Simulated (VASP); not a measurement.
# Be3ZnTe4 (P1) in VASP: relaxation of cell and atoms with PBE

Aim: the relaxation of cell and atoms of Be3ZnTe4 with PBE.

All numbers are computed with VASP 6.6.1; they aren't measurements. Logs are shortened: lines on timing, memory, paths and dates and some standing lists are left out, and cuts for length are marked.

## (1) The structure

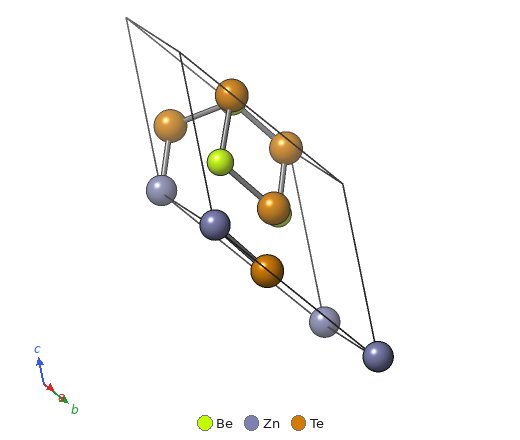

The structure, seen slightly off an axis (beryllium green, zinc blue, tellurium orange).

The cell was built by a generator and needn't be a form met in nature.

## (2) Relaxation of cell and atoms, PBE

Input file INCAR:

```
PREC     = Normal         # precision mode
ENCUT    = 520            # plane-wave cutoff, eV
EDIFF    = 1E-5           # SCF threshold, eV
ISMEAR   = 0              # smearing method
SIGMA    = 0.05           # smearing width, eV
LREAL    = Auto         
LASPH    = T              # aspherical terms in the spheres
NELM     = 80             # most SCF steps
ALGO     = Fast           # electronic algorithm
ISIF     = 3              # what is computed and relaxed
LWAVE    = F              # write WAVECAR
LCHARG   = F              # write CHGCAR
GGA      = PE             # functional
IBRION   = 2              # ionic algorithm
NSW      = 110            # ionic steps
EDIFFG   = -0.03          # ionic threshold
ISYM     = 0            
KPAR     = 2
```

Input file KPOINTS:

```
Automatic mesh
0
Gamma
  4 4 4
```

Input file POSCAR:

```
Be3ZnTe4
1.0
   -2.8032110700      2.9161544800      5.8422721900
    2.8766012400     -2.9380725800      5.8900611000
    2.7690213300      2.9038828500     -5.8532622300
Be Zn Te
3 1 4
Direct
    0.4970237100      0.4869782800      0.9840399600
    0.7398251500      0.2243931200      0.4895864400
    0.2493499900      0.7386415400      0.4853354000
    0.9992478300      0.0040484300      0.0184014700
    0.1217033700      0.1227409600      0.4986773500
    0.6176921400      0.5889435500      0.4766529800
    0.8551914400      0.3672097900      0.9999979800
    0.4172875700      0.8354712300      0.9647479700
```

Potentials or basis: VASP PAW PBE potentials, release 64 (Be, Zn, Te).

Launch:

```bash
$ cat potpaw_PBE.64/Be/POTCAR potpaw_PBE.64/Zn/POTCAR potpaw_PBE.64/Te/POTCAR > POTCAR
$ mpirun -np 2 vasp_std > vasp.out
```

OUTCAR:

```text
PREC = Normal
   ENCUT = 520
   EDIFF = 1E-5
   ISMEAR = 0
   LREAL = Auto
   LASPH = T
   NELM = 80
   ISIF = 3
   GGA = PE
   IBRION = 2
   NSW = 110
   EDIFFG = -0.03
   ISYM = 0

 ion  position               nearest neighbor table
   1  0.497  0.487  0.984-   7 2.34   8 2.45   5 2.47   6 2.54
   2  0.740  0.224  0.490-   8 2.40   6 2.50   5 2.52   7 2.53
   3  0.249  0.739  0.485-   8 2.33   6 2.48   5 2.54   7 2.57
   4  0.999  0.004  0.018-   5 2.38   7 2.51   6 2.65   8 2.97
   5  0.122  0.123  0.499-   4 2.38   1 2.47   2 2.52   3 2.54
   6  0.618  0.589  0.477-   3 2.48   2 2.50   1 2.54   4 2.65   8 3.68
   7  0.855  0.367  1.000-   1 2.34   4 2.51   2 2.53   3 2.57
   8  0.417  0.835  0.965-   3 2.33   2 2.40   1 2.45   4 2.97   6 3.68

IMPORTANT INFORMATION: All symmetrisations will be switched off!
NOSYMM: (Re-)initialisation of all symmetry stuff for point group C_1.

----------------------------------------------------------------------------------------

                                     Primitive cell

  volume of cell :     192.7336

  direct lattice vectors                    reciprocal lattice vectors
    -2.803211070  2.916154480  5.842272190     0.000483890  0.171984597  0.085552808
     2.876601240 -2.938072580  5.890061100     0.176587244  0.001196227  0.084132152
     2.769021330  2.903882850 -5.853262230     0.178180412  0.172865428 -0.000791642

  length of vectors
     7.105919617  7.183308774  7.096526859     0.192089090  0.195608550  0.248256605

  position of ions in fractional coordinates (direct lattice)
     0.497023710  0.486978280  0.984039960
     0.739825150  0.224393120  0.489586440
     0.249349990  0.738641540  0.485335400
     0.999247830  0.004048430  0.018401470
     0.121703370  0.122740960  0.498677350
     0.617692140  0.588943550  0.476652980
     0.855191440  0.367209790  0.999997980
     0.417287570  0.835471230  0.964747970

  ion indices of the primitive-cell ions
   primitive index   ion index
                 1           1
                 2           2
                 3           3
                 4           4
                 5           5
                 6           6
                 7           7
                 8           8

----------------------------------------------------------------------------------------

 KPOINTS: Automatic mesh

Automatic generation of k-mesh.
 Grid dimensions read from file:
 generate k-points for:    4    4    4

 Generating k-lattice:

  Cartesian coordinates                     Fractional coordinates (reciprocal lattice)
     0.000120972  0.042996149  0.021388202     0.250000000  0.000000000 -0.000000000
     0.044146811  0.000299057  0.021033038     0.000000000  0.250000000  0.000000000
     0.044545103  0.043216357 -0.000197911     0.000000000 -0.000000000  0.250000000

  Length of vectors
[... 58 lines left out ...]
   NSW    =    110    number of steps for IOM
   IBRION =      2    ionic relax: 0-MD 1-quasi-New 2-CG
   NFREE  =      1    steps in history (QN), initial steepest desc. (CG)
   ISIF   =      3    stress and relaxation
   ISYM   =      0    0-nonsym 1-usesym 2-fastsym
   POTIM  = 0.5000    time-step for ionic-motion
   TEBEG  =    0.0;   TEEND  =   0.0 temperature during run
   PSTRESS=    0.0 pullay stress
   NELECT =      42.0000    total number of electrons
   NUPDOWN=      -1.0000    fix difference up-down
   EMIN   =  10.00;   EMAX   =-10.00  energy-range for DOS
   EFERMI =   0.00;   METHOD = LEGACY
   ISMEAR =     0;   SIGMA  =   0.05  broadening in eV -4-tet -1-fermi 0-gaus
   EFERMI_NEDOS =   21; number of points for ismear=-14 and -15
   IALGO  =     68    algorithm
   IMIX   =      4    mixing-type and parameters
     AMIX     =   0.40;   BMIX     =  1.00
     AMIX_MAG =   1.60;   BMIX_MAG =  1.00
  volume/ion in A,a.u.               =      24.09       162.58
  Fermi-wavevector in a.u.,A,eV,Ry     =   0.985157  1.861677 13.204922  0.970534
  Thomas-Fermi vector in A             =   2.116443
   LORBIT       =      0    0 simple, 1 ext, 2 COOP (PROOUT), +10 PAW based schemes
   GGA     = PE    functional components
   LHFCALC =     F    Hartree Fock is set to
   AEXX    =    0.0000 exact exchange contribution
   IVDW    =     0    specifies the selected vdW correction
   LEPSILON=     F    determine dielectric tensor
   LRPA    =     F    only Hartree local field effects (RPA)
 conjugate gradient relaxation of ions
 non-spin polarized calculation
 RMM-DIIS sequential band-by-band and
 Gauss-broadening in eV      SIGMA  =   0.05
  energy-cutoff  :      520.00
  volume of cell :      192.73
 maximum number of plane-waves:      5206
   NGX = 27   NGY = 27   NGZ = 27

--------------------------------------- Ionic step        1  -------------------------------------------

 number of electron      41.9999995 magnetization

 Free energy of the ion-electron system (eV)
  ---------------------------------------------------
  entropy T*S    EENTRO =        -0.00000000
  ext. energy  EPLUGINS =         0.00000000
  ---------------------------------------------------
  free energy    TOTEN  =       -27.16563683 eV

  energy without entropy =      -27.16563683  energy(sigma->0) =      -27.16563683

 E-fermi :   4.8945     XC(G=0):  -8.9921

 val. band max:        4.6839866708   @ k =   0.0000   0.0000   0.0000
 cond. band min:       6.3392411891   @ k =   0.5000   0.5000   0.5000
 fundamental gap:      1.6552545183
 Fermi energy:         4.8944704153

 k-point     1 :       0.0000    0.0000    0.0000
  band No.  band energies     occupation
      1      -7.7217      2.00000
      2      -6.2549      2.00000
      3      -6.0556      2.00000
      4      -5.8739      2.00000
      5      -2.5342      2.00000
      6      -2.5122      2.00000
[... 806 lines left out ...]
  FREE ENERGIE OF THE ION-ELECTRON SYSTEM (eV)
  ---------------------------------------------------
  free  energy   TOTEN  =       -27.7228537272 eV

  energy  without entropy=      -27.7228537272  energy(sigma->0) =      -27.72285373

[... ionic steps 4 to 15 ...]

--------------------------------------- Ionic step       16  -------------------------------------------

 number of electron      41.9999987 magnetization

------------------------ aborting loop because EDIFF is reached ----------------------------------------
[... 79 lines left out ...]
--------------------------------------- Ionic step       18  -------------------------------------------

 number of electron      41.9999986 magnetization

 Free energy of the ion-electron system (eV)
  ---------------------------------------------------
  entropy T*S    EENTRO =        -0.00000000
  ext. energy  EPLUGINS =         0.00000000
  ---------------------------------------------------
  free energy    TOTEN  =       -27.96436365 eV

  energy without entropy =      -27.96436365  energy(sigma->0) =      -27.96436365

 E-fermi :   4.5573     XC(G=0):  -8.9483

 val. band max:        4.3244019591   @ k =   0.0000   0.0000   0.0000
 cond. band min:       6.3252957043   @ k =   0.5000   0.5000   0.5000
 fundamental gap:      2.0008937452
 Fermi energy:         4.5572911778

 k-point     1 :       0.0000    0.0000    0.0000
  band No.  band energies     occupation
      1      -7.6966      2.00000
      2      -6.1208      2.00000
      3      -6.0903      2.00000
      4      -6.0899      2.00000
      5      -2.3660      2.00000
      6      -2.3648      2.00000
[... 722 lines left out ...]
  FREE ENERGIE OF THE ION-ELECTRON SYSTEM (eV)
  ---------------------------------------------------
  free  energy   TOTEN  =       -27.9643636529 eV

  energy  without entropy=      -27.9643636529  energy(sigma->0) =      -27.96436365

 reached required accuracy - stopping structural energy minimisation
```

Run time: 4.4 min. Hardware: 2 MPI ranks of Intel Xeon 6975P-C (Granite Rapids), shared host; peak memory 0.32 GiB.

What came out:

```
Free energy                  : -27.9644 eV
Relaxed volume               : 24.36 Å³/atom
Relaxed cell                 : a = 7.095 Å, b = 7.095 Å, c = 7.098 Å, α = 131.73°, β = 131.74°, γ = 70.66°
Space group after relaxing   : C2 (No. 5)
Energy gained by relaxing    : 99.8 meV/atom
Ionic steps                  : 18
Pressure after relaxing      : 0.0 GPa
Largest force after relaxing : 0.023 eV/Å
Band gap on the k mesh       : 2.00 eV, indirect (least direct gap 2.10 eV)
```

Forces in eV/Å, atoms in the order of the input:
```
Be   0.001 -0.002  0.005
Be   0.000  0.004  0.011
Be  -0.005 -0.002 -0.007
Zn   0.002  0.001 -0.001
Te  -0.015 -0.002  0.009
Te  -0.009 -0.001 -0.002
Te   0.007 -0.002 -0.001
Te   0.018  0.004 -0.014
```

Step by step:
| step | energy change (eV) | largest force (eV/Å) | pressure (GPa) | volume (Å³) |
| --- | --- | --- | --- | --- |
| 1 | 0.0000 | 2.4544 | 1.90 | 192.73 |
| 2 | -0.5460 | 1.0893 | -1.35 | 200.73 |
| 3 | -0.5572 | 0.9391 | -1.71 | 202.38 |
| 4 | -0.7244 | 0.4786 | -0.40 | 196.06 |
| 5 | -0.7462 | 0.4583 | 0.41 | 193.07 |
| 6 | -0.7760 | 0.2250 | 0.02 | 194.36 |
| 7 | -0.7806 | 0.2182 | -0.09 | 195.13 |
| 8 | -0.7907 | 0.1255 | -0.11 | 195.13 |
| 9 | -0.7920 | 0.1181 | -0.14 | 195.13 |
| 10 | -0.7955 | 0.0809 | 0.10 | 194.29 |
| 11 | -0.7962 | 0.0640 | 0.17 | 193.82 |
| 12 | -0.7951 | 0.0704 | 0.48 | 192.90 |
| 13 | -0.7963 | 0.0577 | 0.27 | 193.61 |
| 14 | -0.7983 | 0.0486 | 0.03 | 194.47 |
| 15 | -0.7984 | 0.0492 | 0.04 | 194.58 |
| 16 | -0.7983 | 0.0584 | -0.02 | 194.79 |
| 17 | -0.7983 | 0.0523 | 0.03 | 194.64 |
| 18 | -0.7987 | 0.0227 | -0.04 | 194.90 |

Final structure:
```
CELL_PARAMETERS angstrom
-2.90396 2.89864 5.78817
2.89813 -2.90415 5.78831
2.90520 2.90357 -5.78934
ATOMIC_POSITIONS crystal
Be 0.50003 0.48352 0.99031
Be 0.74862 0.23317 0.48884
Be 0.24938 0.73368 0.48904
Zn 0.00082 0.98401 0.99104
Te 0.13317 0.11768 0.51856
Te 0.60549 0.58974 0.46245
Te 0.86586 0.37767 0.98903
Te 0.39395 0.84896 0.98817
```

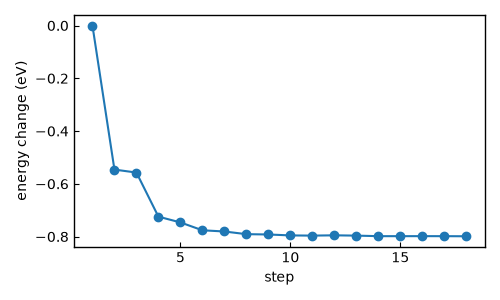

Energy along the run.

Caveat: spin-orbit coupling is left out, which moves the levels of the heavy elements.

Refining the calculation:

The output of the VASP run above holds a warning:

```
You have a (more or less) 'small supercell' and for smaller cells
it is recommended to use the reciprocal-space projection scheme!
The real-space optimization is not efficient for small cells and it
is also less accurate ...
Therefore, set LREAL=.FALSE. in the INCAR file.
```

LREAL = Auto evaluates the projectors on a real-space grid. That approximation is meant to save time in large cells, and LREAL = .FALSE. avoids its error.

The run was repeated with this line in the INCAR, all else as before:

```
LREAL = .FALSE.
```

The warning no longer appears.

|  | first run | second run |
| --- | --- | --- |
| energy per atom, σ → 0 (eV) | -3.4955 | -3.4950 |
| relaxed volume per atom (Å³) | 24.36 | 24.33 |
| relaxed length of the first cell vector (Å) | 7.095 | 7.092 |
| relaxed length of the second cell vector (Å) | 7.095 | 7.091 |
| relaxed length of the third cell vector (Å) | 7.098 | 7.093 |
| gap on the k mesh (eV) | 2.00 | 2.00 |

Here the values hardly move, which could only be known by checking.

Both runs used VASP 6.6.1, the later one in a build with local bug fixes. The second took 9.5 min on one core of an Intel Xeon 6975P-C, on a shared host.
